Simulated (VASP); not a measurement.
**Run report: Cu, geometry relaxation (part 2 of 2)**

Cu (Fm-3m, 1 atom in the cell); Kohn-Sham DFT of a periodic cell, PBE, VASP PAW PBE potentials, recommended, no spin polarisation (VASP 6.6.1); cutoff 250 eV, 20×20×20 k-mesh, Gaussian smearing of 0.1 eV. The structure derives from an entry of the Crystallography Open Database.

Geometry of the input (Å; fractional positions):
```
0.0000  1.8075  1.8075
1.8075  0.0000  1.8075
1.8075  1.8075  0.0000
Cu 0.0000  0.0000  0.0000
```

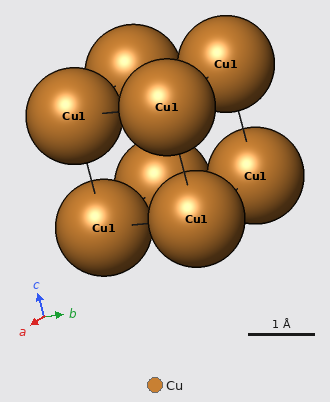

Figure 1. The geometry at step 2, counting from 0 (spheres-only view of the cell of the calculation, seen slightly off an axis; atoms are numbered from 1 in the order of the input).

### Parts of OUTCAR, continued
```
  FREE ENERGIE OF THE ION-ELECTRON SYSTEM (eV)
  ---------------------------------------------------
  free  energy   TOTEN  =        -3.6093801924 eV

  energy  without entropy=       -3.6080910257  energy(sigma->0) =       -3.60873561

  enthalpy is  TOTEN    =        -2.0539992032 eV   P V=        1.5553809893

--------------------------------------- Ionic step        2  -------------------------------------------

 number of electron      11.0000007 magnetization

 E-fermi :  21.5441     XC(G=0): -17.4900

 val. band max:       21.4977349079   @ k =  -0.2500   0.2500   0.1000
 cond. band min:      21.5639686818   @ k =  -0.4000   0.1500   0.0500
 fundamental gap:      0.0662337739
 Fermi energy:        21.5440624831

 k-point     1 :       0.0000    0.0000    0.0000
  band No.  band energies     occupation
      1       4.6339      2.00000
      2      14.2001      2.00000
      3      14.2001      2.00000
      4      14.2001      2.00000
      5      16.6825      2.00000
      6      16.6825      2.00000
      7      47.9909      0.00000
      8      57.0398      0.00000
      9      57.0398      0.00000

 k-point     2 :       0.0500    0.0000    0.0000
  band No.  band energies     occupation
      1       4.7925      2.00000
      2      14.1341      2.00000
      3      14.2497      2.00000
      4      14.2497      2.00000
      5      16.6561      2.00000
      6      16.6561      2.00000
      7      47.9764      0.00000
      8      55.4247      0.00000
      9      57.0243      0.00000

 k-point     3 :       0.1000    0.0000    0.0000
  band No.  band energies     occupation
      1       5.2578      2.00000
      2      13.9537      2.00000
      3      14.3824      2.00000
      4      14.3824      2.00000
      5      16.5940      2.00000
      6      16.5940      2.00000
      7      47.7228      0.00000
      8      52.6736      0.00000
      9      56.9827      0.00000

 k-point     4 :       0.1500    0.0000    0.0000
  band No.  band energies     occupation
      1       5.9953      2.00000
      2      13.7121      2.00000
      3      14.5455      2.00000
      4      14.5455      2.00000
      5      16.5527      2.00000
      6      16.5527      2.00000
      7      46.4552      0.00000
      8      50.6677      0.00000
      9      56.9244      0.00000

 k-point     5 :       0.2000    0.0000    0.0000
  band No.  band energies     occupation
      1       6.9334      2.00000
      2      13.5010      2.00000
      3      14.6488      2.00000
      4      14.6488      2.00000
      5      16.6218      2.00000
      6      16.6218      2.00000
      7      43.9015      0.00000
      8      49.7407      0.00000
      9      56.8540      0.00000

 [... the levels of 18 k-points are left out ...]

 k-point    24 :      -0.3500    0.0500    0.0000
  band No.  band energies     occupation
      1       9.4695      2.00000
      2      14.1982      2.00000
      3      14.3266      2.00000
      4      14.7992      2.00000
      5      17.5704      2.00000
      6      18.3399      2.00000
      7      34.3564      0.00000
      8      46.9319      0.00000
      9      54.2574      0.00000

 [... further k-points ...]

------------------------ aborting loop because EDIFF is reached ----------------------------------------

  FORCE on cell =-STRESS in cart. coord.  units (eV):
  Direction    XX          YY          ZZ          XY          YZ          ZX
  --------------------------------------------------------------------------------------
  -------------------------------------------------------------------------------------
  Total       22.3587778     22.3587778     22.3587778     -0.0000000      0.0000000      0.0000000
  in kB     6202.7319311   6202.7319311   6202.7319311     -0.0000000      0.0000000      0.0000000
  external PRESSURE =    5991.7319311 kB  Pullay stress =     211.0000000 kB

 VOLUME and BASIS-vectors are now :
 -----------------------------------------------------------------------------
  energy-cutoff  :      250.00
  volume of cell :        5.78
      direct lattice vectors                 reciprocal lattice vectors
     0.000000000  1.424017124  1.424017124    -0.351119373  0.351119373  0.351119373
     1.424017124 -0.000000000  1.424017124     0.351119373 -0.351119373  0.351119373
     1.424017124  1.424017124  0.000000000     0.351119373  0.351119373 -0.351119373

 POSITION                                       TOTAL-FORCE (eV/Angst)
 -----------------------------------------------------------------------------------
      0.00000      0.00000      0.00000         0.000000      0.000000     -0.000000
 -----------------------------------------------------------------------------------
    total drift:                               -0.000000     -0.000000     -0.000000

  FREE ENERGIE OF THE ION-ELECTRON SYSTEM (eV)
  ---------------------------------------------------
  free  energy   TOTEN  =         1.9394381590 eV

  energy  without entropy=        1.9407551152  energy(sigma->0) =        1.94009664

  enthalpy is  TOTEN    =         2.7000227173 eV   P V=        0.7605845583

--------------------------------------- Ionic step        3  -------------------------------------------

 number of electron      11.0000076 magnetization

------------------------ aborting loop because EDIFF is reached ----------------------------------------

  FORCE on cell =-STRESS in cart. coord.  units (eV):
  Direction    XX          YY          ZZ          XY          YZ          ZX
  --------------------------------------------------------------------------------------
  -------------------------------------------------------------------------------------
  Total        0.9943707      0.9943707      0.9943707     -0.0000000      0.0000000      0.0000000
  in kB      154.9603641    154.9603641    154.9603641     -0.0000000      0.0000000      0.0000000
  external PRESSURE =     -56.0396359 kB  Pullay stress =     211.0000000 kB

 VOLUME and BASIS-vectors are now :
 -----------------------------------------------------------------------------
  energy-cutoff  :      250.00
  volume of cell :       10.28
      direct lattice vectors                 reciprocal lattice vectors
     0.000000000  1.725848885  1.725848885    -0.289712503  0.289712503  0.289712503
     1.725848885 -0.000000000  1.725848885     0.289712503 -0.289712503  0.289712503
     1.725848885  1.725848885  0.000000000     0.289712503  0.289712503 -0.289712503

 POSITION                                       TOTAL-FORCE (eV/Angst)
 -----------------------------------------------------------------------------------
      0.00000      0.00000      0.00000        -0.000000      0.000000     -0.000000
 -----------------------------------------------------------------------------------
    total drift:                               -0.000000     -0.000000     -0.000000

  FREE ENERGIE OF THE ION-ELECTRON SYSTEM (eV)
  ---------------------------------------------------
  free  energy   TOTEN  =        -3.7272522686 eV

  energy  without entropy=       -3.7260568155  energy(sigma->0) =       -3.72665454

  enthalpy is  TOTEN    =        -2.3732787602 eV   P V=        1.3539735084

--------------------------------------- Ionic step        4  -------------------------------------------

 number of electron      11.0000065 magnetization

------------------------ aborting loop because EDIFF is reached ----------------------------------------

  FORCE on cell =-STRESS in cart. coord.  units (eV):
  Direction    XX          YY          ZZ          XY          YZ          ZX
  --------------------------------------------------------------------------------------
  -------------------------------------------------------------------------------------
  Total        1.2094920      1.2094920      1.2094920      0.0000000     -0.0000000      0.0000000
  in kB      190.1132073    190.1132073    190.1132073      0.0000000     -0.0000000      0.0000000
  external PRESSURE =     -20.8867927 kB  Pullay stress =     211.0000000 kB

 VOLUME and BASIS-vectors are now :
 -----------------------------------------------------------------------------
  energy-cutoff  :      250.00
  volume of cell :       10.19
      direct lattice vectors                 reciprocal lattice vectors
     0.000000000  1.720905787  1.720905787    -0.290544668  0.290544668  0.290544668
     1.720905787 -0.000000000  1.720905787     0.290544668 -0.290544668  0.290544668
     1.720905787  1.720905787  0.000000000     0.290544668  0.290544668 -0.290544668

 POSITION                                       TOTAL-FORCE (eV/Angst)
 -----------------------------------------------------------------------------------
      0.00000      0.00000      0.00000        -0.000000      0.000000      0.000000
 -----------------------------------------------------------------------------------
    total drift:                               -0.000000     -0.000000     -0.000000

  FREE ENERGIE OF THE ION-ELECTRON SYSTEM (eV)
  ---------------------------------------------------
  free  energy   TOTEN  =        -3.7177774485 eV

  energy  without entropy=       -3.7165926361  energy(sigma->0) =       -3.71718504

  enthalpy is  TOTEN    =        -2.3754046184 eV   P V=        1.3423728301

--------------------------------------- Ionic step        5  -------------------------------------------

 number of electron      11.0000056 magnetization

 Free energy of the ion-electron system (eV)
  ---------------------------------------------------
  ext. energy  EPLUGINS =         0.00000000
  ---------------------------------------------------
  free energy    TOTEN  =        -3.71138818 eV

  energy without entropy =       -3.71020997  energy(sigma->0) =       -3.71079908

 E-fermi :   9.6283     XC(G=0): -13.6291

 val. band max:        9.5965143401   @ k =   0.5000   0.3000   0.1500
 cond. band min:       9.6583284178   @ k =   0.5000   0.2500   0.1000
 fundamental gap:      0.0618140777
 Fermi energy:         9.6283183799

 k-point     1 :       0.0000    0.0000    0.0000
  band No.  band energies     occupation
      1      -0.9409      2.00000
      2       6.0785      2.00000
      3       6.0785      2.00000
      4       6.0785      2.00000
      5       7.1131      2.00000
      6       7.1131      2.00000
      7      33.4513      0.00000
      8      37.3019      0.00000
      9      37.3020      0.00000

 k-point     2 :       0.0500    0.0000    0.0000
  band No.  band energies     occupation
      1      -0.8390      2.00000
      2       6.0541      2.00000
      3       6.1004      2.00000
      4       6.1004      2.00000
      5       7.1041      2.00000
      6       7.1041      2.00000
      7      33.0899      0.00000
      8      35.8571      0.00000
      9      37.0021      0.00000

 k-point     3 :       0.1000    0.0000    0.0000
  band No.  band energies     occupation
      1      -0.5366      2.00000
      2       5.9865      2.00000
      3       6.1592      2.00000
      4       6.1592      2.00000
      5       7.0841      2.00000
      6       7.0841      2.00000
      7      31.4033      0.00000
      8      34.6960      0.00000
      9      36.4098      0.00000

 k-point     4 :       0.1500    0.0000    0.0000
  band No.  band energies     occupation
      1      -0.0441      2.00000
      2       5.8874      2.00000
      3       6.2341      2.00000
      4       6.2341      2.00000
      5       7.0798      2.00000
      6       7.0798      2.00000
      7      28.8053      0.00000
      8      34.2932      0.00000
      9      35.8142      0.00000

 k-point     5 :       0.2000    0.0000    0.0000
  band No.  band energies     occupation
      1       0.6166      2.00000
      2       5.7999      2.00000
      3       6.2811      2.00000
      4       6.2811      2.00000
      5       7.1155      2.00000
      6       7.1155      2.00000
      7      26.0833      0.00000
      8      33.9417      0.00000
      9      35.2984      0.00000

 [... the levels of 18 k-points are left out ...]

 k-point    24 :      -0.3500    0.0500    0.0000
  band No.  band energies     occupation
      1       3.1759      2.00000
      2       6.1091      2.00000
      3       6.1666      2.00000
      4       6.2669      2.00000
      5       7.5152      2.00000
      6       7.8520      2.00000
      7      17.8824      0.00000
      8      31.1394      0.00000
      9      33.6330      0.00000

 [... further k-points ...]

------------------------ aborting loop because EDIFF is reached ----------------------------------------

  FORCE on cell =-STRESS in cart. coord.  units (eV):
  Direction    XX          YY          ZZ          XY          YZ          ZX
  --------------------------------------------------------------------------------------
  -------------------------------------------------------------------------------------
  Total        1.3361771      1.3361771      1.3361771      0.0000000      0.0000000      0.0000000
  in kB      211.0839068    211.0839068    211.0839068      0.0000000      0.0000000      0.0000000
  external PRESSURE =       0.0839068 kB  Pullay stress =     211.0000000 kB

 VOLUME and BASIS-vectors are now :
 -----------------------------------------------------------------------------
  energy-cutoff  :      250.00
  volume of cell :       10.14
      direct lattice vectors                 reciprocal lattice vectors
     0.000000000  1.718026371  1.718026371    -0.291031621  0.291031621  0.291031621
     1.718026371 -0.000000000  1.718026371     0.291031621 -0.291031621  0.291031621
     1.718026371  1.718026371  0.000000000     0.291031621  0.291031621 -0.291031621

 POSITION                                       TOTAL-FORCE (eV/Angst)
 -----------------------------------------------------------------------------------
      0.00000      0.00000      0.00000         0.000000      0.000000     -0.000000
 -----------------------------------------------------------------------------------
    total drift:                               -0.000000     -0.000000     -0.000000

  FREE ENERGIE OF THE ION-ELECTRON SYSTEM (eV)
  ---------------------------------------------------
  free  energy   TOTEN  =        -3.7113881835 eV

  energy  without entropy=       -3.7102099732  energy(sigma->0) =       -3.71079908

  enthalpy is  TOTEN    =        -2.3757422519 eV   P V=        1.3356459315

 reached required accuracy - stopping structural energy minimisation
```

### CONTCAR
```
Cu
   1.00000000000000
     0.0000000000000000    1.7180263705525218    1.7180263705525218
     1.7180263705525218   -0.0000000000000000    1.7180263705525218
     1.7180263705525218    1.7180263705525218    0.0000000000000000
  Cu
     1
Direct
     0.0000000000000000    0.0000000000000000    0.0000000000000000

  0.00000000E+00  0.00000000E+00  0.00000000E+00
```

### Trajectory as extended XYZ (Å, eV, eV/Å), 5 frames, from step=0 to step=4
```
1
Lattice="0.0000 1.8075 1.8075 1.8075 0.0000 1.8075 1.8075 1.8075 0.0000" Properties=species:S:1:pos:R:3:forces:R:3 step=0 energy=-3.60938
Cu    0.0000    0.0000    0.0000    0.0000   0.0000   0.0000
1
Lattice="0.0000 1.4240 1.4240 1.4240 -0.0000 1.4240 1.4240 1.4240 0.0000" Properties=species:S:1:pos:R:3:forces:R:3 step=1 energy=1.93944
Cu    0.0000    0.0000    0.0000    0.0000   0.0000   0.0000
1
Lattice="0.0000 1.7258 1.7258 1.7258 -0.0000 1.7258 1.7258 1.7258 0.0000" Properties=species:S:1:pos:R:3:forces:R:3 step=2 energy=-3.72725
Cu    0.0000    0.0000    0.0000    0.0000   0.0000   0.0000
1
Lattice="0.0000 1.7209 1.7209 1.7209 -0.0000 1.7209 1.7209 1.7209 0.0000" Properties=species:S:1:pos:R:3:forces:R:3 step=3 energy=-3.71778
Cu    0.0000    0.0000    0.0000    0.0000   0.0000   0.0000
1
Lattice="0.0000 1.7180 1.7180 1.7180 -0.0000 1.7180 1.7180 1.7180 0.0000" Properties=species:S:1:pos:R:3:forces:R:3 step=4 energy=-3.71139
Cu    0.0000    0.0000    0.0000    0.0000   0.0000   0.0000
```

### Summary

- outcome: converged
- space group (tolerance 0.01 Å): Fm-3m (225)
- electrons treated: 11
- free energy: −3.7114 eV
- Fermi energy: 9.628 eV
- gap on the k-point mesh: none (metallic)
- pressure: 21.11 GPa
- final volume: 10.14 Å³
- largest force (length of the vector) at the end: under 0.001 eV/Å
- final cell: a = 2.430 Å, b = 2.430 Å, c = 2.430 Å, α = 60.00°, β = 60.00°, γ = 60.00°
- wall time: 12 s
- peak memory: 0.12 GiB

### Remarks

The cell was relaxed to the target pressure of the input; what is minimised is then the enthalpy E + pV. The volume changed by more than 5 % on the plane waves of the start, so the result carries a basis error; a second relaxation from the end is advised.

Hardware used: one MPI rank of Intel Xeon 6975P-C (Granite Rapids). The host was shared with other jobs.

Follow-up:

There is a fault in the input of the VASP run above. ENCUT = 250 eV lies below the default cutoff (ENMAX) of the Cu potential. An incomplete basis shows most in the stress, where it acts as a false pressure (Pulay stress), and so also in a relaxed cell. The usual choice for stresses is about 1.3 times the largest ENMAX.

So the calculation was run again with this line in the INCAR, all else as before:

```
ENCUT = 390
```

|  | first run | second run |
| --- | --- | --- |
| relaxed volume per atom (Å³) | 10.14 | 10.66 |
| relaxed length of the first cell vector (Å) | 2.430 | 2.471 |

With the change the relaxed volume per atom grows by 0.52 Å³ (5.1 %). As far as this setting goes, the second run's values are the better ones. But the second run ends far from its input cell, whose plane waves it kept, so it should be relaxed again from there. The other settings and the input cell are as before, and weren't tested.

Both runs used VASP 6.6.1, the later one in a build with local bug fixes that don't change this comparison. The second took 34 s on one core of an Intel Xeon 6975P-C, on a shared host.

The calculation was launched with:

```sh
cat potpaw_PBE.64/Cu/POTCAR > POTCAR
mpirun -np 1 vasp_std > vasp.out
```
